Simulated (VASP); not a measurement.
# Geometry relaxation, with input and output: C (part 1 of 3)

- system: C (P6₃/mmc, 4 atoms in the cell)
- method: Kohn-Sham DFT of a periodic cell, PBE with D3(BJ), VASP PAW PBE potentials, recommended, no spin polarisation (VASP 6.6.1)

The structure derives from an entry of the Crystallography Open Database.

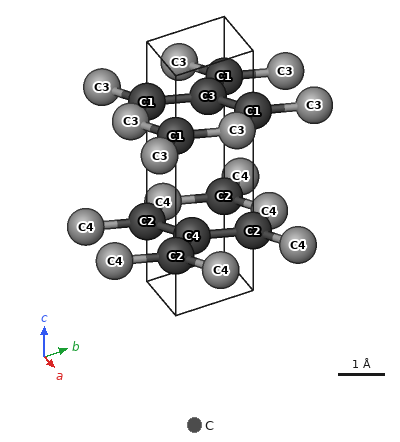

*The input geometry (ball-and-stick view of the cell of the calculation, seen slightly off an axis; neighbours outside the cell are drawn fainter; atoms are numbered from 1 in the order of the input).*

Near neighbours in the crystal (not all of them lie inside the picture): C has 3 C at 1.40 Å.

### INCAR
```
PREC = Accurate
ENCUT = 250
EDIFF = 1E-7
ISMEAR = 0
SIGMA = 0.02
LREAL = F
LASPH = T
NELM = 100
ALGO = Normal
ISIF = 3
LWAVE = F
LCHARG = F
GGA = PE
IVDW = 12
IBRION = 2
NSW = 80
EDIFFG = -0.002
```

### KPOINTS
```
Automatic mesh
0
Gamma
  15 15 6
```

### POSCAR
```
C                                       
1.0
    2.4168976081      0.0000000000     -0.0000000000
   -1.2084488040      2.0930947253     -0.0000000000
   -0.0000000000     -0.0000000000      5.5793027026
  C             
     4
Direct
     0.0000000000000000    0.0000000000000000    0.7500000000000000
     1.0000000000000000    0.0000000000000000    0.2500000000000000
     0.3333333300000021    0.6666666699999979    0.7500000000000000
     0.6666666699999979    0.3333333300000021    0.2500000000000000
```

Launch command:
```bash
mpirun -np 1 vasp_std > vasp.out
```

### OSZICAR
```
N       E                     dE             d eps       ncg     rms          rms(c)
DAV:   1     0.647954985898E+01    0.64795E+01   -0.56181E+03  2776   0.703E+02
DAV:   2    -0.369490530827E+02   -0.43429E+02   -0.39149E+02  3380   0.164E+02
DAV:   3    -0.381713330608E+02   -0.12223E+01   -0.12164E+01  3296   0.269E+01
DAV:   4    -0.381803104099E+02   -0.89773E-02   -0.89722E-02  3164   0.249E+00
DAV:   5    -0.381804432479E+02   -0.13284E-03   -0.13282E-03  3236   0.286E-01    0.868E+00
DAV:   6    -0.366721765078E+02    0.15083E+01   -0.12983E+00  2944   0.805E+00    0.492E+00
DAV:   7    -0.361499105351E+02    0.52227E+00   -0.15218E+00  3044   0.886E+00    0.101E+00
DAV:   8    -0.361528780997E+02   -0.29676E-02   -0.35322E-02  2996   0.127E+00    0.676E-02
DAV:   9    -0.361528787527E+02   -0.65301E-06   -0.54843E-04  3164   0.193E-01    0.348E-02
DAV:  10    -0.361529375004E+02   -0.58748E-04   -0.60598E-05  3160   0.686E-02    0.107E-02
DAV:  11    -0.361529378599E+02   -0.35943E-06   -0.19034E-06  3248   0.122E-02    0.133E-03
DAV:  12    -0.361529375971E+02    0.26279E-06   -0.18048E-07  2880   0.371E-03    0.714E-04
DAV:  13    -0.361529375257E+02    0.71375E-07   -0.12604E-08  1960   0.102E-03
   1 F= -.36906139E+02 E0= -.36906116E+02  d E =-.369061E+02
       N       E                     dE             d eps       ncg     rms          rms(c)
DAV:   1    -0.366161191900E+02   -0.46318E+00   -0.17777E+01  2644   0.355E+01    0.347E+00
DAV:   2    -0.362997261532E+02    0.31639E+00   -0.42049E-01  2908   0.511E+00    0.193E+00
DAV:   3    -0.361794008778E+02    0.12033E+00   -0.32155E-01  3012   0.421E+00    0.214E-01
DAV:   4    -0.361793352791E+02    0.65599E-04   -0.42259E-03  3052   0.522E-01    0.123E-01
DAV:   5    -0.361790470744E+02    0.28820E-03   -0.25914E-04  3124   0.161E-01    0.161E-02
DAV:   6    -0.361790431249E+02    0.39495E-05   -0.20192E-05  3132   0.367E-02    0.728E-03
DAV:   7    -0.361790445588E+02   -0.14340E-05   -0.17147E-06  3020   0.117E-02    0.207E-03
DAV:   8    -0.361790449298E+02   -0.37098E-06   -0.21107E-07  2808   0.452E-03    0.616E-04
DAV:   9    -0.361790449831E+02   -0.53312E-07   -0.22869E-08  1632   0.144E-03
   2 F= -.36931669E+02 E0= -.36931650E+02  d E =-.255296E-01
       N       E                     dE             d eps       ncg     rms          rms(c)
DAV:   1    -0.363907110294E+02   -0.21167E+00   -0.40163E+00  2696   0.164E+01    0.162E+00
DAV:   2    -0.363145586616E+02    0.76152E-01   -0.88677E-02  2864   0.237E+00    0.913E-01
DAV:   3    -0.362850779323E+02    0.29481E-01   -0.82415E-02  2976   0.207E+00    0.104E-01
DAV:   4    -0.362850275038E+02    0.50428E-04   -0.11385E-03  3080   0.262E-01    0.494E-02
DAV:   5    -0.362849616567E+02    0.65847E-04   -0.68241E-05  3036   0.809E-02    0.712E-03
DAV:   6    -0.362849613342E+02    0.32249E-06   -0.19666E-06  3128   0.124E-02    0.293E-03
DAV:   7    -0.362849612924E+02    0.41752E-07   -0.58756E-07  3080   0.671E-03
   3 F= -.37038885E+02 E0= -.37038869E+02  d E =-.132746E+00
       N       E                     dE             d eps       ncg     rms          rms(c)
DAV:   1    -0.367797466887E+02   -0.49479E+00   -0.24483E+01  2612   0.426E+01    0.325E+00
DAV:   2    -0.364256024097E+02    0.35414E+00   -0.49135E-01  3148   0.566E+00    0.180E+00
DAV:   3    -0.362702998597E+02    0.15530E+00   -0.42886E-01  3032   0.487E+00    0.368E-01
DAV:   4    -0.362697386820E+02    0.56118E-03   -0.86440E-03  3052   0.745E-01    0.164E-01
DAV:   5    -0.362694743026E+02    0.26438E-03   -0.49591E-04  3068   0.205E-01    0.167E-02
DAV:   6    -0.362694740350E+02    0.26757E-06   -0.12979E-05  3084   0.286E-02    0.106E-02
DAV:   7    -0.362694752483E+02   -0.12133E-05   -0.51105E-06  3020   0.179E-02    0.178E-03
DAV:   8    -0.362694752789E+02   -0.30509E-07   -0.25181E-07  2896   0.473E-03
   4 F= -.37070108E+02 E0= -.37070051E+02  d E =-.312226E-01
       N       E                     dE             d eps       ncg     rms          rms(c)
DAV:   1    -0.364444385917E+02   -0.17496E+00   -0.48338E+00  2600   0.183E+01    0.142E+00
DAV:   2    -0.363675030267E+02    0.76936E-01   -0.92256E-02  3132   0.245E+00    0.794E-01
DAV:   3    -0.363339584015E+02    0.33545E-01   -0.96316E-02  2996   0.228E+00    0.173E-01
DAV:   4    -0.363341427279E+02   -0.18433E-03   -0.12905E-03  3160   0.291E-01    0.192E-01
DAV:   5    -0.363337012747E+02    0.44145E-03   -0.89863E-04  2824   0.226E-01    0.930E-02
DAV:   6    -0.363336673940E+02    0.33881E-04   -0.33348E-05  3176   0.566E-02    0.588E-02
DAV:   7    -0.363336786768E+02   -0.11283E-04   -0.98755E-06  3016   0.248E-02    0.502E-02
DAV:   8    -0.363336767673E+02    0.19095E-05   -0.61655E-06  2936   0.179E-02    0.310E-02
DAV:   9    -0.363336768750E+02   -0.10772E-06   -0.37998E-06  3048   0.144E-02    0.153E-02
DAV:  10    -0.363336779001E+02   -0.10251E-05   -0.38530E-07  3024   0.479E-03    0.866E-03
DAV:  11    -0.363336790174E+02   -0.11173E-05   -0.20966E-07  2748   0.360E-03    0.256E-03
DAV:  12    -0.363336791750E+02   -0.15759E-06   -0.13816E-08  1480   0.972E-04    0.160E-03
DAV:  13    -0.363336794045E+02   -0.22950E-06   -0.12494E-08  1376   0.918E-04    0.403E-04
DAV:  14    -0.363336794755E+02   -0.70994E-07   -0.22502E-09  1344   0.396E-04
   5 F= -.37116725E+02 E0= -.37116708E+02  d E =-.778400E-01
       N       E                     dE             d eps       ncg     rms          rms(c)
DAV:   1    -0.363332220390E+02    0.45737E-03   -0.32326E-03  2600   0.477E-01    0.369E-02
DAV:   2    -0.363331707195E+02    0.51320E-04   -0.61755E-05  3124   0.631E-02    0.205E-02
DAV:   3    -0.363331482591E+02    0.22460E-04   -0.61370E-05  3028   0.579E-02    0.432E-03
DAV:   4    -0.363331482742E+02   -0.15119E-07   -0.81020E-07  3096   0.736E-03
   6 F= -.37116715E+02 E0= -.37116698E+02  d E =-.778296E-01
       N       E                     dE             d eps       ncg     rms          rms(c)
DAV:   1    -0.363330900680E+02    0.58191E-04   -0.16940E-02  2696   0.107E+00    0.108E-01
DAV:   2    -0.363327798425E+02    0.31023E-03   -0.35769E-04  2932   0.151E-01    0.595E-02
DAV:   3    -0.363326605993E+02    0.11924E-03   -0.32066E-04  2920   0.129E-01    0.627E-03
DAV:   4    -0.363326601721E+02    0.42728E-06   -0.35389E-06  3136   0.153E-02    0.344E-03
DAV:   5    -0.363326594026E+02    0.76950E-06   -0.20683E-07  2492   0.463E-03    0.338E-04
DAV:   6    -0.363326594129E+02   -0.10323E-07   -0.93155E-09  1584   0.897E-04
   7 F= -.37116708E+02 E0= -.37116691E+02  d E =0.756282E-05
       N       E                     dE             d eps       ncg     rms          rms(c)
DAV:   1    -0.363331465796E+02   -0.48718E-03   -0.43508E-03  2696   0.544E-01    0.543E-02
DAV:   2    -0.363330689251E+02    0.77654E-04   -0.90652E-05  2936   0.760E-02    0.300E-02
DAV:   3    -0.363330400096E+02    0.28915E-04   -0.80041E-05  2908   0.648E-02    0.310E-03
DAV:   4    -0.363330401062E+02   -0.96578E-07   -0.88694E-07  3140   0.768E-03
   8 F= -.37116856E+02 E0= -.37116839E+02  d E =-.141170E-03
       N       E                     dE             d eps       ncg     rms          rms(c)
DAV:   1    -0.363330450299E+02   -0.50202E-05   -0.18812E-06  2764   0.115E-02    0.114E-03
DAV:   2    -0.363330450001E+02    0.29756E-07   -0.37570E-08  1528   0.160E-03
   9 F= -.37116857E+02 E0= -.37116840E+02  d E =-.141428E-03
       N       E                     dE             d eps       ncg     rms          rms(c)
DAV:   1    -0.363330541183E+02   -0.90884E-05   -0.56322E-06  2688   0.197E-02    0.206E-03
DAV:   2    -0.363330540074E+02    0.11092E-06   -0.12379E-07  1948   0.284E-03    0.114E-03
DAV:   3    -0.363330539947E+02    0.12716E-07   -0.11837E-07  1524   0.265E-03
  10 F= -.37116856E+02 E0= -.37116839E+02  d E =-.141268E-03
       N       E                     dE             d eps       ncg     rms          rms(c)
DAV:   1    -0.363330495899E+02    0.44175E-05   -0.16254E-06  2760   0.107E-02    0.111E-03
DAV:   2    -0.363330495647E+02    0.25140E-07   -0.34058E-08  1348   0.149E-03
  11 F= -.37116857E+02 E0= -.37116840E+02  d E =-.141445E-03
       N       E                     dE             d eps       ncg     rms          rms(c)
DAV:   1    -0.363335015604E+02   -0.45197E-03   -0.18812E-03  2600   0.364E-01    0.282E-02
DAV:   2    -0.363334722791E+02    0.29281E-04   -0.35970E-05  3124   0.481E-02    0.157E-02
DAV:   3    -0.363334598234E+02    0.12456E-04   -0.35962E-05  3032   0.442E-02    0.330E-03
DAV:   4    -0.363334598392E+02   -0.15713E-07   -0.47327E-07  3064   0.562E-03
  12 F= -.37116862E+02 E0= -.37116845E+02  d E =-.556721E-05
       N       E                     dE             d eps       ncg     rms          rms(c)
DAV:   1    -0.363333079970E+02    0.15183E-03   -0.30481E-04  2596   0.147E-01    0.121E-02
DAV:   2    -0.363333021565E+02    0.58405E-05   -0.63256E-06  3120   0.200E-02    0.672E-03
DAV:   3    -0.363332994850E+02    0.26715E-05   -0.66314E-06  3040   0.190E-02    0.146E-03
DAV:   4    -0.363332994868E+02   -0.17683E-08   -0.84037E-08  2240   0.241E-03
  13 F= -.37116862E+02 E0= -.37116845E+02  d E =-.569528E-05
       N       E                     dE             d eps       ncg     rms          rms(c)
DAV:   1    -0.363333603856E+02   -0.60901E-04   -0.42181E-05  2592   0.546E-02    0.458E-03
DAV:   2    -0.363333597012E+02    0.68444E-06   -0.89243E-07  3120   0.752E-03    0.255E-03
DAV:   3    -0.363333594795E+02    0.22164E-06   -0.94419E-07  3036   0.717E-03    0.559E-04
DAV:   4    -0.363333594790E+02    0.50136E-09   -0.11840E-08  1436   0.911E-04
  14 F= -.37116863E+02 E0= -.37116846E+02  d E =-.626854E-05
```

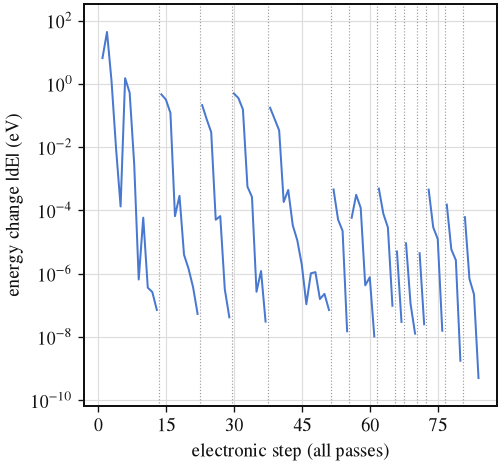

*Convergence of the self-consistent field: energy change |dE| against the electronic step. Each stretch between dotted lines is the SCF of one geometry step of a relaxation.*

The 14 ionic steps take 2 to 14 electronic steps each. The density is held fixed in the first few steps, and dE rises again when its update begins.

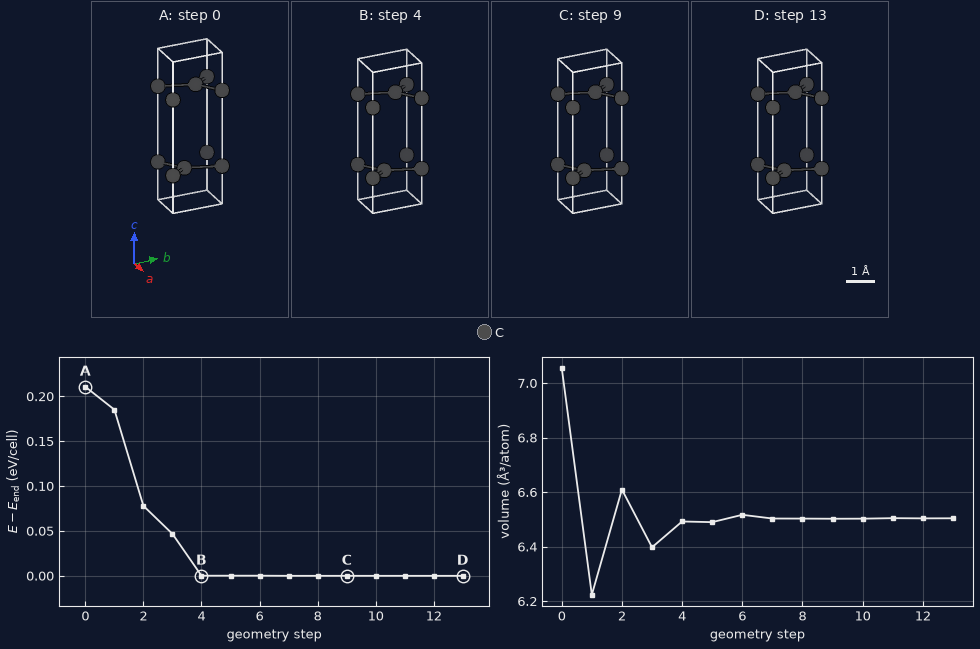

*Frames of the relaxation (ball-and-stick view of the cell of the calculation, seen slightly off an axis) above the curves, on which the letters mark them (steps are counted from 0).*

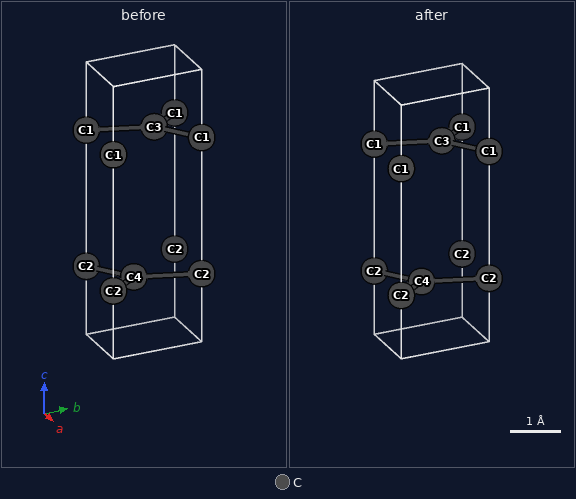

*Before (left) and after (right) the relaxation, at one scale (ball-and-stick view of the cell of the calculation, seen slightly off an axis).*

The atoms keep their places relative to the cell (all moves are under 0.005 Å). The drawn cell changes as follows: a = b 2.417 → 2.404 Å (−0.5 %), c 5.579 → 5.197 Å (−6.8 %); the volume changes by −7.8 %. Among the contacts that change: C1–C3 1.395 → 1.388 Å. The space group stays P6_3/mmc (No. 194). Over 13 geometry steps the energy falls by 0.211 eV per cell of the calculation. All forces vanish by symmetry, so only the cell relaxes. (Atoms are counted from 1 in the order of the input.)

### Parts of OUTCAR
```
PREC = Accurate
   ENCUT = 250
   EDIFF = 1E-7
   ISMEAR = 0
   LREAL = F
   LASPH = T
   NELM = 100
   ISIF = 3
   GGA = PE
   IVDW = 12
   IBRION = 2
   NSW = 80
   EDIFFG = -0.002
 IVDW          = 12
 VDW_S6        =  1.00000000  s6, scaling of the dipole-dipole dispersion
 VDW_S8        =  0.78750002  s8, scaling of the dipole-quadrupole dispersion
 VDW_A1        =  0.42890000  a1, scaling of the critical radii
 VDW_A2        =  4.44070005  a2, offset of the critical radii
 VDW_RADIUS    = 50.20216178  two-body interaction cutoff (in Angstroms)
 VDW_CNRADIUS  = 21.16708996  CN, coordination number cutoff (in Angstroms)

 ion  position               nearest neighbor table
   1  0.000  0.000  0.750-   3 1.40   3 1.40   3 1.40
   2  0.000  0.000  0.250-   4 1.40   4 1.40   4 1.40
   3  0.333  0.667  0.750-   1 1.40   1 1.40   1 1.40
   4  0.667  0.333  0.250-   2 1.40   2 1.40   2 1.40

  LATTYP: Found a hexagonal cell.
 ALAT       =     2.4168976081
 C/A-ratio  =     2.3084563797

  Lattice vectors:

 A1 = (   2.4168976081,   0.0000000000,   0.0000000000)
 A2 = (  -1.2084488040,   2.0930947253,   0.0000000000)
 A3 = (   0.0000000000,   0.0000000000,   5.5793027026)

Analysis of symmetry for initial positions (statically):
=====================================================================
 Subroutine PRICEL returns:
 Original cell was already a primitive cell.

 Routine SETGRP: Setting up the symmetry group for a
 hexagonal supercell.

 Subroutine GETGRP returns: Found 24 space group operations
 (whereof 12 operations were pure point group operations)
 out of a pool of 24 trial point group operations.

The static configuration has the point symmetry D_3d.
 The point group associated with its full space group is D_6h.

Analysis of symmetry for dynamics (positions and initial velocities):
=====================================================================
 Subroutine PRICEL returns:
 Original cell was already a primitive cell.

 Routine SETGRP: Setting up the symmetry group for a
 hexagonal supercell.

 Subroutine GETGRP returns: Found 24 space group operations
 (whereof 12 operations were pure point group operations)
 out of a pool of 24 trial point group operations.

The dynamic configuration has the point symmetry D_3d.
 The point group associated with its full space group is D_6h.

 Subroutine INISYM returns: Found 24 space group operations
 (whereof 12 operations are pure point group operations),
 and found     1 'primitive' translations

----------------------------------------------------------------------------------------

                                     Primitive cell

  volume of cell :      28.2246
```

(Continued in part 2 of 3.)

Cost: the PBE+D3(BJ) cell relaxation behind this (4 atoms in its input) needed 33 s on one MPI rank of AMD EPYC 9R45 (Zen 5). The host was shared with other jobs, which can slow a run.

Refining the calculation:

There is a fault in the input of the VASP run above. ENCUT = 250 eV lies below the default cutoff (ENMAX) of the C potential. An incomplete basis shows most in the stress, where it acts as a false pressure (Pulay stress), and so also in a relaxed cell. The usual choice for stresses is about 1.3 times the largest ENMAX.

The run was repeated with this line in the INCAR, and nothing else changed:

```
ENCUT = 520
```

|  | first run | second run |
| --- | --- | --- |
| relaxed volume per atom (Å³) | 6.50 | 8.51 |
| relaxed length of the first cell vector (Å) | 2.404 | 2.466 |
| relaxed length of the third cell vector (Å) | 5.197 | 6.467 |

With the change the relaxed volume per atom grows by 2.01 Å³ (31 %). As far as this setting goes, the second run's values are the better ones. But the second run ends far from its input cell, whose plane waves it kept, so it should be relaxed again from there. The other settings and the input cell are as before, and weren't tested. The table's cell vectors are those of the input file, which needn't be the axes named or drawn above.

Both runs used VASP 6.6.1, the later one in a build with local bug fixes that don't change this comparison. The second took 86 s on one core of an Intel Xeon 6975P-C, on a shared host.
